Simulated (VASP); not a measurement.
## Workfunction calculation, with input and output: ZnO (part 3 of 3)

Continued. System: ZnO (slab, 20 atoms in the cell). Method: Kohn-Sham DFT of a periodic cell, PBEsol, VASP PAW PBE potentials, recommended, no spin polarisation (VASP 6.6.1); cutoff 520 eV, 8×6×1 k-mesh, Gaussian smearing of 0.05 eV. The structure derives from an entry of the Crystallography Open Database.

Geometry of the input (Å; fractional positions):
```
3.2493  0.0000  0.0000
0.0000  5.2057  0.0000
0.0000  0.0000  17.1939
Zn 0.0000  0.5000  0.1454
Zn 0.5000  0.0000  0.2000
Zn 0.5000  0.5000  0.3091
Zn 1.0000  0.0000  0.3636
Zn 0.0000  0.5000  0.4727
Zn 0.5000  0.0000  0.5273
Zn 0.5000  0.5000  0.6364
Zn 1.0000  0.0000  0.6909
Zn 0.0000  0.5000  0.8000
Zn 0.5000  0.0000  0.8546
O  0.5000  0.3790  0.2000
O  0.0000  0.8790  0.1454
O  1.0000  0.3790  0.3636
O  0.5000  0.8790  0.3091
O  0.5000  0.3790  0.5273
O  0.0000  0.8790  0.4727
O  1.0000  0.3790  0.6909
O  0.5000  0.8790  0.6364
O  0.5000  0.3790  0.8546
O  0.0000  0.8790  0.8000
```

### Parts of OUTCAR, continued
```
 k-point     5 :       0.5000    0.0000    0.0000
  band No.  band energies     occupation
      1     -17.7810      2.00000
      2     -17.7810      2.00000
      3     -17.5501      2.00000
      4     -17.5501      2.00000
      5     -17.3044      2.00000
      6     -17.3044      2.00000
      7     -17.2505      2.00000
      8     -17.2505      2.00000
      9     -16.0651      2.00000
     10     -16.0651      2.00000
     11      -6.2573      2.00000
     12      -6.2573      2.00000
     13      -6.1225      2.00000
     14      -6.1225      2.00000
     15      -6.0242      2.00000
     16      -6.0242      2.00000
     17      -5.8679      2.00000
     18      -5.8679      2.00000
     19      -5.7741      2.00000
     20      -5.7741      2.00000
     21      -5.7361      2.00000
     22      -5.7361      2.00000
     23      -5.6102      2.00000
     24      -5.6102      2.00000
     25      -5.5614      2.00000
     26      -5.5614      2.00000
     27      -5.4439      2.00000
     28      -5.4439      2.00000
     29      -5.3917      2.00000
     30      -5.3917      2.00000
     31      -5.2969      2.00000
     32      -5.2969      2.00000
     33      -5.2817      2.00000
     34      -5.2817      2.00000
     35      -5.1322      2.00000
     36      -5.1322      2.00000
     37      -5.0368      2.00000
     38      -5.0368      2.00000
     39      -4.9720      2.00000
     40      -4.9720      2.00000
     41      -4.8610      2.00000
     42      -4.8610      2.00000
     43      -4.7900      2.00000
     44      -4.7900      2.00000
     45      -4.6839      2.00000
     46      -4.6839      2.00000
     47      -4.6014      2.00000
     48      -4.6014      2.00000
     49      -4.5744      2.00000
     50      -4.5744      2.00000
     51      -4.5057      2.00000
     52      -4.5057      2.00000
     53      -4.3994      2.00000
     54      -4.3994      2.00000
     55      -4.2990      2.00000
     56      -4.2990      2.00000
     57      -4.2153      2.00000
     58      -4.2153      2.00000
     59      -4.1441      2.00000
     60      -4.1441      2.00000
     61      -4.0087      2.00000
     62      -4.0087      2.00000
     63      -3.8632      2.00000
     64      -3.8632      2.00000
     65      -3.7592      2.00000
     66      -3.7592      2.00000
     67      -3.4842      2.00000
     68      -3.4842      2.00000
     69      -3.2733      2.00000
     70      -3.2733      2.00000
     71      -3.1915      2.00000
     72      -3.1915      2.00000
     73      -2.9672      2.00000
     74      -2.9672      2.00000
     75      -2.8832      2.00000
     76      -2.8832      2.00000
     77      -2.6396      2.00000
     78      -2.6396      2.00000
     79      -1.9754      2.00000
     80      -1.9754      2.00000
     81      -1.4990      2.00000
     82      -1.4990      2.00000
     83      -1.4583      2.00000
     84      -1.4583      2.00000
     85      -1.2851      2.00000
     86      -1.2851      2.00000
     87      -1.0565      2.00000
     88      -1.0565      2.00000
     89      -0.5858      2.00000
     90      -0.5858      2.00000
     91       3.5701      0.00000
     92       3.5701      0.00000
     93       5.5381      0.00000
     94       5.5381      0.00000
     95       5.5950      0.00000
     96       5.5950      0.00000
     97       6.5147      0.00000
     98       6.5148      0.00000
     99       6.9975      0.00000
    100       6.9983      0.00000
    101       7.3447      0.00000
    102       7.3477      0.00000

 [... the levels of 14 k-points are left out ...]

 k-point    20 :       0.5000    0.5000    0.0000
  band No.  band energies     occupation
      1     -17.7459      2.00000
      2     -17.7459      2.00000
      3     -17.4486      2.00000
      4     -17.4486      2.00000
      5     -17.3867      2.00000
      6     -17.3867      2.00000
      7     -17.2676      2.00000
      8     -17.2676      2.00000
      9     -16.0503      2.00000
     10     -16.0503      2.00000
     11      -6.3675      2.00000
     12      -6.3675      2.00000
     13      -6.3323      2.00000
     14      -6.3323      2.00000
     15      -6.2208      2.00000
     16      -6.2208      2.00000
     17      -6.1884      2.00000
     18      -6.1884      2.00000
     19      -6.0547      2.00000
     20      -6.0547      2.00000
     21      -5.7379      2.00000
     22      -5.7379      2.00000
     23      -5.7177      2.00000
     24      -5.7177      2.00000
     25      -5.5689      2.00000
     26      -5.5689      2.00000
     27      -5.5162      2.00000
     28      -5.5162      2.00000
     29      -5.4720      2.00000
     30      -5.4720      2.00000
     31      -5.3811      2.00000
     32      -5.3811      2.00000
     33      -5.3599      2.00000
     34      -5.3599      2.00000
     35      -5.3081      2.00000
     36      -5.3081      2.00000
     37      -5.2273      2.00000
     38      -5.2273      2.00000
     39      -5.1518      2.00000
     40      -5.1518      2.00000
     41      -5.1162      2.00000
     42      -5.1162      2.00000
     43      -4.8497      2.00000
     44      -4.8497      2.00000
     45      -4.5432      2.00000
     46      -4.5432      2.00000
     47      -4.5335      2.00000
     48      -4.5335      2.00000
     49      -4.4598      2.00000
     50      -4.4598      2.00000
     51      -4.4279      2.00000
     52      -4.4279      2.00000
     53      -4.3735      2.00000
     54      -4.3735      2.00000
     55      -4.3513      2.00000
     56      -4.3513      2.00000
     57      -4.2006      2.00000
     58      -4.2006      2.00000
     59      -4.0968      2.00000
     60      -4.0968      2.00000
     61      -3.8917      2.00000
     62      -3.8917      2.00000
     63      -3.8411      2.00000
     64      -3.8411      2.00000
     65      -3.6822      2.00000
     66      -3.6822      2.00000
     67      -3.6658      2.00000
     68      -3.6658      2.00000
     69      -3.5540      2.00000
     70      -3.5540      2.00000
     71      -2.4130      2.00000
     72      -2.4130      2.00000
     73      -2.1604      2.00000
     74      -2.1604      2.00000
     75      -2.0000      2.00000
     76      -2.0000      2.00000
     77      -1.6954      2.00000
     78      -1.6954      2.00000
     79      -1.5326      2.00000
     80      -1.5326      2.00000
     81      -1.4789      2.00000
     82      -1.4789      2.00000
     83      -1.4357      2.00000
     84      -1.4357      2.00000
     85      -1.3739      2.00000
     86      -1.3739      2.00000
     87      -1.3067      2.00000
     88      -1.3067      2.00000
     89      -0.5978      2.00000
     90      -0.5978      2.00000
     91       3.9764      0.00000
     92       3.9764      0.00000
     93       5.4139      0.00000
     94       5.4139      0.00000
     95       5.6425      0.00000
     96       5.6425      0.00000
     97       5.8666      0.00000
     98       5.8666      0.00000
     99       6.0410      0.00000
    100       6.0410      0.00000
    101       6.4270      0.00000
    102       6.4270      0.00000
 [bands above 102 left out]

------------------------ aborting loop because EDIFF is reached ----------------------------------------

  FORCE on cell =-STRESS in cart. coord.  units (eV):
  Direction    XX          YY          ZZ          XY          YZ          ZX
  --------------------------------------------------------------------------------------
  -------------------------------------------------------------------------------------
  Total       -4.1970242     -4.8133322     -3.1321187      0.0000000      0.0000000      0.0000000
  in kB      -23.1209776    -26.5161557    -17.2545221      0.0000000      0.0000000      0.0000000
  external PRESSURE =     -22.2972185 kB  Pullay stress =       0.0000000 kB

 VOLUME and BASIS-vectors are now :
 -----------------------------------------------------------------------------
  energy-cutoff  :      520.00
  volume of cell :      290.83
      direct lattice vectors                 reciprocal lattice vectors
     3.249308000  0.000000000  0.000000000     0.307757836  0.000000000  0.000000000
     0.000000000  5.205709000  0.000000000     0.000000000  0.192096792  0.000000000
     0.000000000  0.000000000 17.193927518     0.000000000  0.000000000  0.058160068

 POSITION                                       TOTAL-FORCE (eV/Angst)
 -----------------------------------------------------------------------------------
      0.00000      2.60285      2.50000         0.000000      1.324073      1.225041
      1.62465      0.00000      3.43799         0.000000     -0.764732     -0.753302
      1.62465      2.60285      5.31398         0.000000      0.163477      0.176001
      3.24931      0.00000      6.25198         0.000000     -0.166001     -0.087636
      0.00000      2.60285      8.12797         0.000000     -0.048783      0.038488
      1.62465      0.00000      9.06596         0.000000     -0.048783     -0.038488
      1.62465      2.60285     10.94195         0.000000     -0.166001      0.087636
      3.24931      0.00000     11.87994         0.000000      0.163477     -0.176001
      0.00000      2.60285     13.75593         0.000000     -0.764732      0.753302
      1.62465      0.00000     14.69393         0.000000      1.324073     -1.225041
      1.62465      1.97302      3.43799         0.000000     -0.016769     -0.908771
      0.00000      4.57587      2.50000         0.000000     -0.666032      0.163128
      3.24931      1.97302      6.25198         0.000000      0.080379     -0.133418
      1.62465      4.57587      5.31398         0.000000      0.032624      0.309300
      1.62465      1.97302      9.06596         0.000000      0.061764     -0.063517
      0.00000      4.57587      8.12797         0.000000      0.061764      0.063517
      3.24931      1.97302     11.87994         0.000000      0.032624     -0.309300
      1.62465      4.57587     10.94195         0.000000      0.080379      0.133418
      1.62465      1.97302     14.69393         0.000000     -0.666032     -0.163128
      0.00000      4.57587     13.75593         0.000000     -0.016769      0.908771
 -----------------------------------------------------------------------------------
    total drift:                                0.000002     -0.006579      0.000069

  FREE ENERGIE OF THE ION-ELECTRON SYSTEM (eV)
  ---------------------------------------------------
  free  energy   TOTEN  =       -94.2260267249 eV

  energy  without entropy=      -94.2260267224  energy(sigma->0) =      -94.22602672
```

### CONTCAR
```
ZnO
   1.00000000000000
     3.2493080000000001    0.0000000000000000    0.0000000000000000
     0.0000000000000000    5.2057089999999997    0.0000000000000000
     0.0000000000000000    0.0000000000000000   17.1939275175999988
  Zn              O
    10    10
Direct
     0.0000000000000000    0.5000000000000000    0.1454001708999968
     0.4999999998999982    0.0000000000000000    0.1999539908999992
     0.5000000000000000    0.5000000000000000    0.3090616304999969
     0.9999999998999982    0.0000000000000000    0.3636154503999975
     0.0000000000000000    0.5000000000000000    0.4727230900000023
     0.4999999998999982    0.0000000000000000    0.5272769099999977
     0.5000000000000000    0.5000000000000000    0.6363845496000025
     0.9999999998999982    0.0000000000000000    0.6909383695000031
     0.0000000000000000    0.5000000000000000    0.8000460091000008
     0.4999999998999982    0.0000000000000000    0.8545998291000032
     0.4999999998999982    0.3790100000000010    0.1999539908999992
     0.0000000000000000    0.8790100000000010    0.1454001708999968
     0.9999999998999982    0.3790100000000010    0.3636154503999975
     0.5000000000000000    0.8790100000000010    0.3090616304999969
     0.4999999998999982    0.3790100000000010    0.5272769099999977
     0.0000000000000000    0.8790100000000010    0.4727230900000023
     0.9999999998999982    0.3790100000000010    0.6909383695000031
     0.5000000000000000    0.8790100000000010    0.6363845496000025
     0.4999999998999982    0.3790100000000010    0.8545998291000032
     0.0000000000000000    0.8790100000000010    0.8000460091000008

  0.00000000E+00  0.00000000E+00  0.00000000E+00
  0.00000000E+00  0.00000000E+00  0.00000000E+00
  0.00000000E+00  0.00000000E+00  0.00000000E+00
  0.00000000E+00  0.00000000E+00  0.00000000E+00
  0.00000000E+00  0.00000000E+00  0.00000000E+00
  0.00000000E+00  0.00000000E+00  0.00000000E+00
  0.00000000E+00  0.00000000E+00  0.00000000E+00
  0.00000000E+00  0.00000000E+00  0.00000000E+00
  0.00000000E+00  0.00000000E+00  0.00000000E+00
  0.00000000E+00  0.00000000E+00  0.00000000E+00
  0.00000000E+00  0.00000000E+00  0.00000000E+00
  0.00000000E+00  0.00000000E+00  0.00000000E+00
  0.00000000E+00  0.00000000E+00  0.00000000E+00
  0.00000000E+00  0.00000000E+00  0.00000000E+00
  0.00000000E+00  0.00000000E+00  0.00000000E+00
  0.00000000E+00  0.00000000E+00  0.00000000E+00
  0.00000000E+00  0.00000000E+00  0.00000000E+00
  0.00000000E+00  0.00000000E+00  0.00000000E+00
  0.00000000E+00  0.00000000E+00  0.00000000E+00
  0.00000000E+00  0.00000000E+00  0.00000000E+00
```

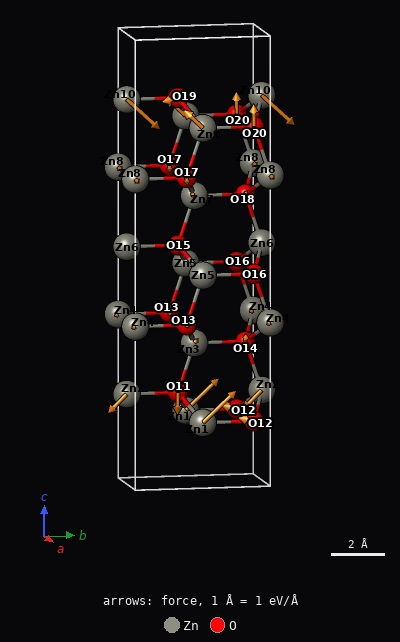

Forces on the atoms as orange arrows (ball-and-stick view of the cell of the calculation, seen slightly off an axis; atoms are numbered from 1 in the order of the input); the smallest are left out. The largest act on Zn1, Zn10 (1.80 eV/Å); Zn2, Zn9 (1.07 eV/Å); O11, O20 (0.91 eV/Å); O12, O19 (0.69 eV/Å). The geometry is not a stationary point of this energy.

### Key numbers

| quantity | value |
| --- | --- |
| outcome | converged |
| electrons treated | 180 |
| free energy | −94.2260 eV |
| gap on the k-point mesh | 0.36 eV |
| largest force (length of the vector) | 1.804 eV/Å |
| hardware | 8 threads of Intel Xeon (Sapphire Rapids), 256 GiB of memory available, shared host |
| wall time | 2.9 min (CPU time 23 min) |
| peak memory | 0.63 GiB |

A closer look at the VASP input:

The output of the VASP run above holds a warning:

```
The minimum charge density times volume of the cell along the axis
of the dipole correction is larger 1E-1, which could mean that your
workfunction is not accurate as there is no field free region in
your cell. Please consider either increasing the size of your cell
along the dipole correction (vacuum dimension) or perhaps
increasing the precision of your calculation.
```

The vacuum is too thin. The density hasn't died away where the dipole correction puts its step in the potential, so the correction isn't reliable.

The run was repeated with 8 Å more vacuum around the slab, and nothing else changed.

The warning no longer appears.

|  | first run | second run |
| --- | --- | --- |
| gap on the k mesh (eV) | 0.36 | 0.44 |
| energy per atom, σ → 0 (eV) | -4.7113 | -4.7095 |
| largest force on an atom (eV/Å) | 1.804 | 1.842 |

With the change the gap rises by 0.08 eV and the largest force rises by 0.038 eV/Å. As far as this setting goes, the second run's values are the better ones. The other settings are as before, and weren't tested. A separate warning, that VASP found no points to average the vacuum level over, does appear in the second run's output, so the level should be checked against the potential.

Both runs used VASP 6.6.1, the later one in a build with local bug fixes that don't change this comparison. The second took 21 min on one core of an Intel Xeon 6975P-C, on a shared host.

The run was launched with:

```sh
cat potpaw_PBE.64/Zn/POTCAR potpaw_PBE.64/O/POTCAR > POTCAR
mpirun -np 8 vasp_std > vasp.out
```
